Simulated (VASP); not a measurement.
## WC: geometry relaxation (part 1 of 3)

- system: WC (P-6m2, 2 atoms in the cell)
- method: Kohn-Sham DFT of a periodic cell, PBE, VASP PAW PBE potentials, recommended, no spin polarisation (VASP 6.6.1)

The structure derives from an entry of the Crystallography Open Database.

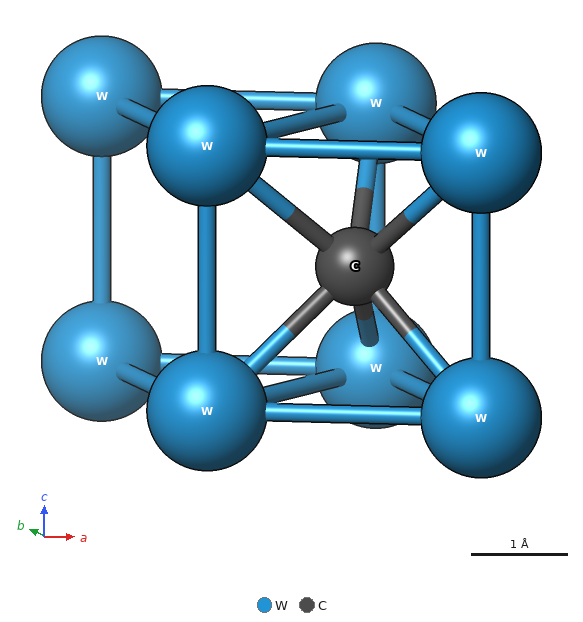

Fig. 1: The structure as given in the input (ball-and-stick view of the cell of the calculation, seen slightly off an axis). An atom can appear more than once, as a periodic image. Near neighbours in the periodic cell (some may lie outside the picture): W has 6 C at 2.20 Å and 8 W at 2.84 to 2.91 Å; C has 6 W at 2.20 Å.

Results in brief:

```json
{"quantity": "outcome", "value": "converged"}
{"quantity": "space group (tolerance 0.01 Å)", "value": "P-6m2 (187)"}
{"quantity": "electrons treated", "value": "18"}
{"quantity": "free energy", "value": "−22.4498 eV"}
{"quantity": "gap on the k-point mesh", "value": "none (metallic)"}
{"quantity": "pressure", "value": "−0.02 GPa"}
{"quantity": "final volume", "value": "20.91 Å³"}
{"quantity": "largest force (length of the vector) at the end", "value": "under 0.001 eV/Å"}
{"quantity": "final cell", "value": "a = 2.914 Å, b = 2.914 Å, c = 2.842 Å, α = 90.00°, β = 90.00°, γ = 120.00°"}
{"quantity": "hardware", "value": "1 thread of Intel Xeon (Sapphire Rapids), 192 GiB of memory available, shared host"}
{"quantity": "wall time", "value": "92 s"}
{"quantity": "peak memory", "value": "0.16 GiB"}
```

Notes:

Spin–orbit coupling is left out, which matters for W.

INCAR:
```
SYSTEM = WC
  ALGO = Normal
  EDIFF = 1E-7
  EDIFFG = -0.002
  ENCUT = 350
  GGA = PE
  IBRION = 2
  ISIF = 3
  ISMEAR = 0
  LASPH = .True.
  LCHARG = .False.
  LREAL = .False.
  LWAVE = .False.
  NELM = 60
  NSW = 80
  PREC = Accurate
  SIGMA = 0.1
```

KPOINTS:
```
k-points
0
Gamma
  18 18 14
  0 0 0
```

POSCAR:
```
WC
1.0
    2.9065000000      0.0000000000      0.0000000000
   -1.4532500000      2.5171028400      0.0000000000
    0.0000000000      0.0000000000      2.8366000000
W C
1 1
Direct
    0.0000000000      0.0000000000      0.0000000000
    0.6666666700      0.3333333300      0.5000000000
```

Launch command:
```bash
cat potpaw_PBE.64/W_sv/POTCAR potpaw_PBE.64/C/POTCAR > POTCAR
mpirun -np 1 vasp_std > vasp.out
```

OSZICAR:
```
N       E                     dE             d eps       ncg     rms          rms(c)
DAV:   1     0.840747908356E+02    0.84075E+02   -0.78076E+03  7749   0.118E+03
DAV:   2    -0.226118581853E+02   -0.10669E+03   -0.10398E+03  9021   0.317E+02
DAV:   3    -0.254371872701E+02   -0.28253E+01   -0.28090E+01  9211   0.507E+01
DAV:   4    -0.254598023981E+02   -0.22615E-01   -0.22608E-01  8565   0.478E+00
DAV:   5    -0.254599809220E+02   -0.17852E-03   -0.17849E-03  8944   0.427E-01    0.325E+01
DAV:   6    -0.225358396858E+02    0.29241E+01   -0.91693E+00  8641   0.312E+01    0.875E+00
DAV:   7    -0.224752186359E+02    0.60621E-01   -0.38340E-01  8011   0.545E+00    0.609E+00
DAV:   8    -0.224492957874E+02    0.25923E-01   -0.62943E-02  8551   0.235E+00    0.839E-01
DAV:   9    -0.224483972570E+02    0.89853E-03   -0.29688E-03  8381   0.432E-01    0.118E-01
DAV:  10    -0.224483444979E+02    0.52759E-04   -0.24735E-04  8936   0.209E-01    0.749E-02
DAV:  11    -0.224483425942E+02    0.19037E-05   -0.20432E-05  8406   0.411E-02    0.126E-02
DAV:  12    -0.224483411961E+02    0.13981E-05   -0.47216E-06  8406   0.209E-02    0.246E-03
DAV:  13    -0.224483412354E+02   -0.39236E-07   -0.82700E-08  5008   0.295E-03
   1 F= -.22448341E+02 E0= -.22447675E+02  d E =-.224483E+02
       N       E                     dE             d eps       ncg     rms          rms(c)
DAV:   1    -0.225553441560E+02   -0.10700E+00   -0.28509E+00  7831   0.249E+01    0.484E+00
DAV:   2    -0.224551426636E+02    0.10020E+00   -0.26863E-01  7891   0.635E+00    0.980E-01
DAV:   3    -0.224403222174E+02    0.14820E-01   -0.28803E-02  8211   0.144E+00    0.338E-01
DAV:   4    -0.224376894885E+02    0.26327E-02   -0.79101E-03  8461   0.101E+00    0.381E-01
DAV:   5    -0.224377298961E+02   -0.40408E-04   -0.49515E-04  8676   0.256E-01    0.370E-02
DAV:   6    -0.224376948546E+02    0.35042E-04   -0.98309E-05  8666   0.735E-02    0.415E-03
DAV:   7    -0.224376953376E+02   -0.48305E-06   -0.51327E-06  8591   0.204E-02    0.535E-03
DAV:   8    -0.224376951469E+02    0.19075E-06   -0.19506E-07  6266   0.458E-03    0.107E-03
DAV:   9    -0.224376952143E+02   -0.67413E-07   -0.17571E-08  3908   0.130E-03
   2 F= -.22437695E+02 E0= -.22436984E+02  d E =0.106460E-01
       N       E                     dE             d eps       ncg     rms          rms(c)
DAV:   1    -0.225134930984E+02   -0.75798E-01   -0.15449E+00  7836   0.180E+01    0.370E+00
DAV:   2    -0.224592002286E+02    0.54293E-01   -0.12909E-01  7881   0.462E+00    0.737E-01
DAV:   3    -0.224510396815E+02    0.81605E-02   -0.14688E-02  8351   0.112E+00    0.250E-01
DAV:   4    -0.224497493150E+02    0.12904E-02   -0.35979E-03  8486   0.685E-01    0.308E-01
DAV:   5    -0.224497826807E+02   -0.33366E-04   -0.26247E-04  8771   0.183E-01    0.194E-02
DAV:   6    -0.224497758474E+02    0.68333E-05   -0.33460E-05  8756   0.456E-02    0.252E-03
DAV:   7    -0.224497753493E+02    0.49807E-06   -0.11915E-06  8436   0.111E-02    0.192E-03
DAV:   8    -0.224497753375E+02    0.11809E-07   -0.68407E-08  4243   0.349E-03
   3 F= -.22449775E+02 E0= -.22449096E+02  d E =-.143410E-02
       N       E                     dE             d eps       ncg     rms          rms(c)
DAV:   1    -0.224497780273E+02   -0.26780E-05   -0.73440E-05  7851   0.126E-01    0.257E-02
DAV:   2    -0.224497752356E+02    0.27917E-05   -0.63955E-06  7896   0.320E-02    0.515E-03
DAV:   3    -0.224497749606E+02    0.27499E-06   -0.70504E-07  8026   0.760E-03    0.168E-03
DAV:   4    -0.224497750411E+02   -0.80530E-07   -0.16841E-07  4538   0.481E-03
   4 F= -.22449775E+02 E0= -.22449096E+02  d E =-.143381E-02
       N       E                     dE             d eps       ncg     rms          rms(c)
DAV:   1    -0.224499146380E+02   -0.13968E-03   -0.49063E-03  7731   0.840E-01    0.593E-02
DAV:   2    -0.224498129582E+02    0.10168E-03   -0.19929E-04  8116   0.139E-01    0.315E-02
DAV:   3    -0.224497761409E+02    0.36817E-04   -0.92024E-05  8371   0.880E-02    0.119E-02
DAV:   4    -0.224497760776E+02    0.63359E-07   -0.24135E-06  8091   0.160E-02    0.637E-03
DAV:   5    -0.224497757807E+02    0.29688E-06   -0.21746E-07  7244   0.484E-03    0.799E-04
DAV:   6    -0.224497757350E+02    0.45723E-07   -0.31249E-08  3863   0.186E-03
   5 F= -.22449776E+02 E0= -.22449093E+02  d E =-.693849E-06
       N       E                     dE             d eps       ncg     rms          rms(c)
DAV:   1    -0.224498212523E+02   -0.45472E-04   -0.12026E-03  7731   0.416E-01    0.294E-02
DAV:   2    -0.224497956950E+02    0.25557E-04   -0.48997E-05  8126   0.687E-02    0.156E-02
DAV:   3    -0.224497870261E+02    0.86689E-05   -0.22366E-05  8376   0.433E-02    0.591E-03
DAV:   4    -0.224497870396E+02   -0.13471E-07   -0.58573E-07  8068   0.787E-03
   6 F= -.22449787E+02 E0= -.22449106E+02  d E =-.119984E-04
       N       E                     dE             d eps       ncg     rms          rms(c)
DAV:   1    -0.224498043540E+02   -0.17328E-04   -0.45039E-04  7826   0.311E-01    0.630E-02
DAV:   2    -0.224497890631E+02    0.15291E-04   -0.38576E-05  7891   0.788E-02    0.127E-02
DAV:   3    -0.224497864190E+02    0.26441E-05   -0.43880E-06  8296   0.190E-02    0.414E-03
DAV:   4    -0.224497856855E+02    0.73345E-06   -0.10656E-06  8496   0.117E-02    0.511E-03
DAV:   5    -0.224497853361E+02    0.34947E-06   -0.69906E-08  3968   0.314E-03    0.338E-04
DAV:   6    -0.224497853116E+02    0.24485E-07   -0.16296E-08  3858   0.131E-03
   7 F= -.22449785E+02 E0= -.22449103E+02  d E =0.172797E-05
       N       E                     dE             d eps       ncg     rms          rms(c)
DAV:   1    -0.224497956232E+02   -0.10287E-04   -0.21112E-04  7831   0.213E-01    0.429E-02
DAV:   2    -0.224497879322E+02    0.76910E-05   -0.17934E-05  7906   0.538E-02    0.864E-03
DAV:   3    -0.224497870111E+02    0.92117E-06   -0.20479E-06  8241   0.130E-02    0.284E-03
DAV:   4    -0.224497870823E+02   -0.71214E-07   -0.49522E-07  8401   0.801E-03
   8 F= -.22449787E+02 E0= -.22449106E+02  d E =-.427322E-07
```

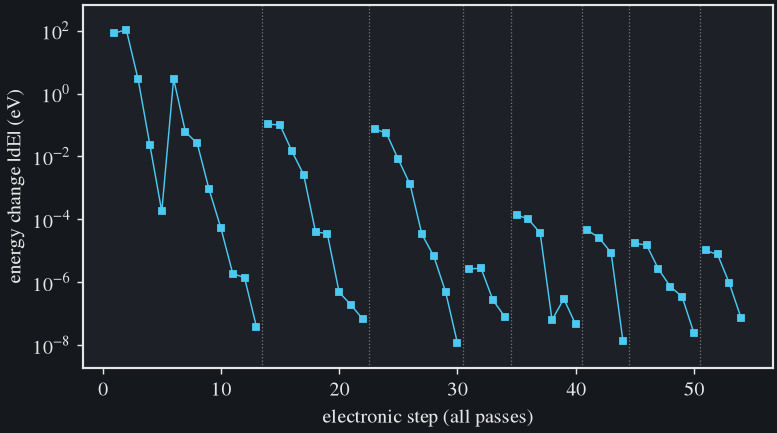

Fig. 2: Convergence of the self-consistent field: energy change |dE| against the electronic step. Each stretch between dotted lines is the SCF of one geometry step of a relaxation. The 8 ionic steps take 4 to 13 electronic steps each. The density is held fixed in the first few steps, and dE rises again when its update begins.

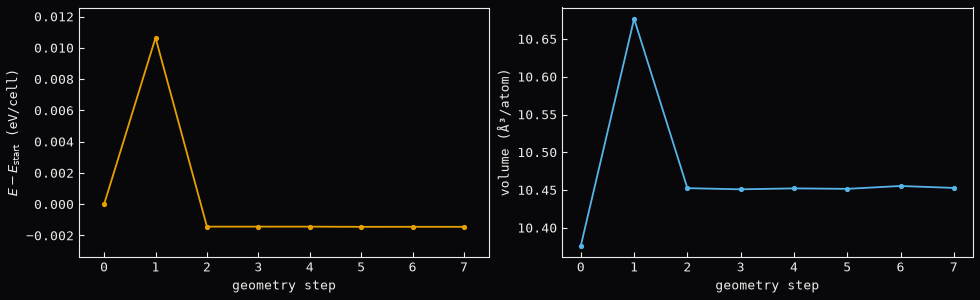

Fig. 3: Progress of the relaxation, step by step (steps are counted from 0). No atom moves by more than 0.005 Å relative to the cell. Cell: a 2.906 → 2.914 Å (+0.3 %), b 2.907 → 2.914 Å (+0.3 %), c 2.837 → 2.842 Å (+0.2 %). Volume +0.7 %. Among the contacts that change: W1–W1 2.907 → 2.914 Å, W1–C2 2.197 → 2.202 Å. The space group stays P-6m2 (No. 187). Over 7 geometry steps the energy falls by 1.4 meV per cell of the calculation. All forces vanish by symmetry, so only the cell relaxes. (Atoms are counted from 1 in the order of the input.)

Parts of OUTCAR:
```
SYSTEM = WC
   EDIFF = 1E-7
   EDIFFG = -0.002
   ENCUT = 350
   GGA = PE
   IBRION = 2
   ISIF = 3
   ISMEAR = 0
   LASPH = .True.
   LREAL = .False.
   NELM = 60
   NSW = 80
   PREC = Accurate

 ion  position               nearest neighbor table
   1  0.000  0.000  0.000-   2 2.20   2 2.20   2 2.20   2 2.20   2 2.20   2 2.20
   2  0.667  0.333  0.500-   1 2.20   1 2.20   1 2.20   1 2.20   1 2.20   1 2.20

  LATTYP: Found a hexagonal cell.
 ALAT       =     2.9065000000
 C/A-ratio  =     0.9759504559

  Lattice vectors:

 A1 = (   2.9065000000,   0.0000000000,   0.0000000000)
 A2 = (  -1.4532500000,   2.5171028400,   0.0000000000)
 A3 = (   0.0000000000,   0.0000000000,   2.8366000000)

Analysis of symmetry for initial positions (statically):
=====================================================================
 Subroutine PRICEL returns:
 Original cell was already a primitive cell.

 Routine SETGRP: Setting up the symmetry group for a
 hexagonal supercell.

 Subroutine GETGRP returns: Found 12 space group operations
 (whereof 12 operations were pure point group operations)
 out of a pool of 24 trial point group operations.

The static configuration has the point symmetry D_3h.

Analysis of symmetry for dynamics (positions and initial velocities):
=====================================================================
 Subroutine PRICEL returns:
 Original cell was already a primitive cell.

 Routine SETGRP: Setting up the symmetry group for a
 hexagonal supercell.

 Subroutine GETGRP returns: Found 12 space group operations
 (whereof 12 operations were pure point group operations)
 out of a pool of 24 trial point group operations.

The dynamic configuration has the point symmetry D_3h.

 Subroutine INISYM returns: Found 12 space group operations
 (whereof 12 operations are pure point group operations),
 and found     1 'primitive' translations

----------------------------------------------------------------------------------------

                                     Primitive cell

  volume of cell :      20.7525

  direct lattice vectors                    reciprocal lattice vectors
     2.906500000  0.000000000  0.000000000     0.344056425  0.198641069  0.000000000
    -1.453250000  2.517102840  0.000000000     0.000000000  0.397282139  0.000000000
     0.000000000  0.000000000  2.836600000     0.000000000  0.000000000  0.352534725

  length of vectors
     2.906500000  2.906500003  2.836600000     0.397282139  0.397282139  0.352534725

  position of ions in fractional coordinates (direct lattice)
     0.000000000  0.000000000  0.000000000
     0.666666670  0.333333330  0.500000000

  ion indices of the primitive-cell ions
   primitive index   ion index
                 1           1
                 2           2

----------------------------------------------------------------------------------------

 KPOINTS: k-points

Automatic generation of k-mesh.
 Grid dimensions read from file:
 generate k-points for:   18   18   14

 Generating k-lattice:

  Cartesian coordinates                     Fractional coordinates (reciprocal lattice)
     0.019114246  0.011035615  0.000000000     0.055555556  0.000000000  0.000000000
     0.000000000  0.022071230  0.000000000     0.000000000  0.055555556  0.000000000
     0.000000000  0.000000000  0.025181052     0.000000000  0.000000000  0.071428571

  Length of vectors
     0.022071230  0.022071230  0.025181052

  Shift w.r.t. Gamma in fractional coordinates (k-lattice)
     0.000000000  0.000000000  0.000000000

 Subroutine IBZKPT returns following result:
 ===========================================

 Found    296 irreducible k-points:

 Following reciprocal coordinates:
            Coordinates               Weight
  0.000000  0.000000  0.000000      1.000000
  0.055556  0.000000  0.000000      6.000000
  0.111111  0.000000  0.000000      6.000000
  0.166667  0.000000  0.000000      6.000000
  0.222222  0.000000  0.000000      6.000000
  0.277778  0.000000  0.000000      6.000000
  0.333333  0.000000  0.000000      6.000000
  0.388889 -0.000000  0.000000      6.000000
  0.444444  0.000000  0.000000      6.000000
  0.500000  0.000000  0.000000      3.000000
  0.055556  0.055556  0.000000      6.000000
  0.111111  0.055556  0.000000     12.000000
  0.166667  0.055556  0.000000     12.000000
  0.222222  0.055556  0.000000     12.000000
  0.277778  0.055556  0.000000     12.000000
  0.333333  0.055556  0.000000     12.000000
  0.388889  0.055556  0.000000     12.000000
  0.444444  0.055556  0.000000     12.000000
  0.111111  0.111111  0.000000      6.000000
  0.166667  0.111111  0.000000     12.000000
  0.222222  0.111111  0.000000     12.000000
  0.277778  0.111111  0.000000     12.000000
  0.333333  0.111111  0.000000     12.000000
  0.388889  0.111111  0.000000     12.000000
 [... further k-points ...]
   k-points           NKPTS =    296   k-points in BZ     NKDIM =    296   number of bands    NBANDS=     13
   number of dos      NEDOS =    301   number of ions     NIONS =      2
   total plane-waves  NPLWV =   5832
   dimension x,y,z NGX =    18 NGY =   18 NGZ =   18
   dimension x,y,z NGXF=    36 NGYF=   36 NGZF=   36
   ions per type =               1   1
   NGX,Y,Z   is equivalent  to a cutoff of  10.30, 10.30, 10.55 a.u.
   NGXF,Y,Z  is equivalent  to a cutoff of  20.59, 20.59, 21.10 a.u.
 SYSTEM =  WC
   PREC   = accura    normal or accurate (medium, high low for compatibility)
   ISTART =      0    job   : 0-new  1-cont  2-samecut
   ICHARG =      2    charge: 1-file 2-atom 10-const
   ISPIN  =      1    spin polarized calculation?
   LNONCOLLINEAR =      F non collinear calculations
   LSORBIT =      F    spin-orbit coupling
   LASPH  =      T    aspherical Exc in radial PAW
   ENCUT  =  350.0 eV  25.72 Ry    5.07 a.u.   4.43  4.43  4.33*2*pi/ulx,y,z
   NELM   =     60;   NELMIN=  2; NELMDL= -5     # of ELM steps
   EDIFF  = 0.1E-06   stopping-criterion for ELM
   LREAL  =      F    real-space projection
   EDIFFG = -.2E-02   stopping-criterion for IOM
   NSW    =     80    number of steps for IOM
   IBRION =      2    ionic relax: 0-MD 1-quasi-New 2-CG
   NFREE  =      1    steps in history (QN), initial steepest desc. (CG)
   ISIF   =      3    stress and relaxation
   ISYM   =      2    0-nonsym 1-usesym 2-fastsym
   POTIM  = 0.5000    time-step for ionic-motion
   TEBEG  =    0.0;   TEEND  =   0.0 temperature during run
   PSTRESS=    0.0 pullay stress
   NELECT =      18.0000    total number of electrons
   NUPDOWN=      -1.0000    fix difference up-down
   EMIN   =  10.00;   EMAX   =-10.00  energy-range for DOS
   EFERMI =   0.00;   METHOD = LEGACY
   ISMEAR =     0;   SIGMA  =   0.10  broadening in eV -4-tet -1-fermi 0-gaus
   EFERMI_NEDOS =   21; number of points for ismear=-14 and -15
   IALGO  =     38    algorithm
   IMIX   =      4    mixing-type and parameters
     AMIX     =   0.40;   BMIX     =  1.00
     AMIX_MAG =   1.60;   BMIX_MAG =  1.00
  volume/ion in A,a.u.               =      10.38        70.02
  Fermi-wavevector in a.u.,A,eV,Ry     =   1.561262  2.950358 33.164744  2.437540
  Thomas-Fermi vector in A             =   2.664353
   LORBIT       =      0    0 simple, 1 ext, 2 COOP (PROOUT), +10 PAW based schemes
   GGA     = PE    functional components
   LHFCALC =     F    Hartree Fock is set to
   AEXX    =    0.0000 exact exchange contribution
   IVDW    =     0    specifies the selected vdW correction
   LEPSILON=     F    determine dielectric tensor
   LRPA    =     F    only Hartree local field effects (RPA)
 conjugate gradient relaxation of ions
 non-spin polarized calculation
 Gauss-broadening in eV      SIGMA  =   0.10
  energy-cutoff  :      350.00
  volume of cell :       20.75
 maximum number of plane-waves:       320
 NGX is ok and might be reduce to    18
   NGX =  9   NGY =  9   NGZ =  9

--------------------------------------- Ionic step        1  -------------------------------------------

 number of electron      17.9999994 magnetization

 Free energy of the ion-electron system (eV)
  ---------------------------------------------------
  ext. energy  EPLUGINS =         0.00000000
  ---------------------------------------------------
  free energy    TOTEN  =       -22.44834124 eV

  energy without entropy =      -22.44700923  energy(sigma->0) =      -22.44767523

------------------------ aborting loop because EDIFF is reached ----------------------------------------

  FORCE on cell =-STRESS in cart. coord.  units (eV):
  Direction    XX          YY          ZZ          XY          YZ          ZX
  --------------------------------------------------------------------------------------
  -------------------------------------------------------------------------------------
  Total        0.3965748      0.3965748      0.3959834      0.0000000     -0.0000000      0.0000000
  in kB       30.6172595     30.6172596     30.5715969      0.0000000     -0.0000000      0.0000000
  external PRESSURE =      30.6020387 kB  Pullay stress =       0.0000000 kB

 VOLUME and BASIS-vectors are now :
 -----------------------------------------------------------------------------
  energy-cutoff  :      350.00
  volume of cell :       20.75
      direct lattice vectors                 reciprocal lattice vectors
     2.906500000  0.000000000  0.000000000     0.344056425  0.198641069  0.000000000
    -1.453250000  2.517102840  0.000000000     0.000000000  0.397282139  0.000000000
     0.000000000  0.000000000  2.836600000     0.000000000  0.000000000  0.352534725

 POSITION                                       TOTAL-FORCE (eV/Angst)
```

(Continued in part 2 of 3.)

Follow-up:

There is a fault in the input of the VASP run above. ENCUT = 350 eV lies below the default cutoff (ENMAX) of the C potential. An incomplete basis shows most in the stress, where it acts as a false pressure (Pulay stress), and so also in a relaxed cell. The usual choice for stresses is about 1.3 times the largest ENMAX.

The run was repeated with this line in the INCAR, and nothing else changed:

```
ENCUT = 520
```

|  | first run | second run |
| --- | --- | --- |
| relaxed volume per atom (Å³) | 10.45 | 10.55 |
| relaxed length of the first cell vector (Å) | 2.914 | 2.924 |
| relaxed length of the third cell vector (Å) | 2.842 | 2.850 |

With the change the relaxed volume per atom grows by 0.10 Å³ (1.0 %). As far as this setting goes, the second run's values are the better ones. The other settings and the input cell are as before, and weren't tested.

Both runs used VASP 6.6.1, the later one in a build with local bug fixes that don't change this comparison. The second took 211 s on one core of an Intel Xeon Platinum 8375C, on a shared host.
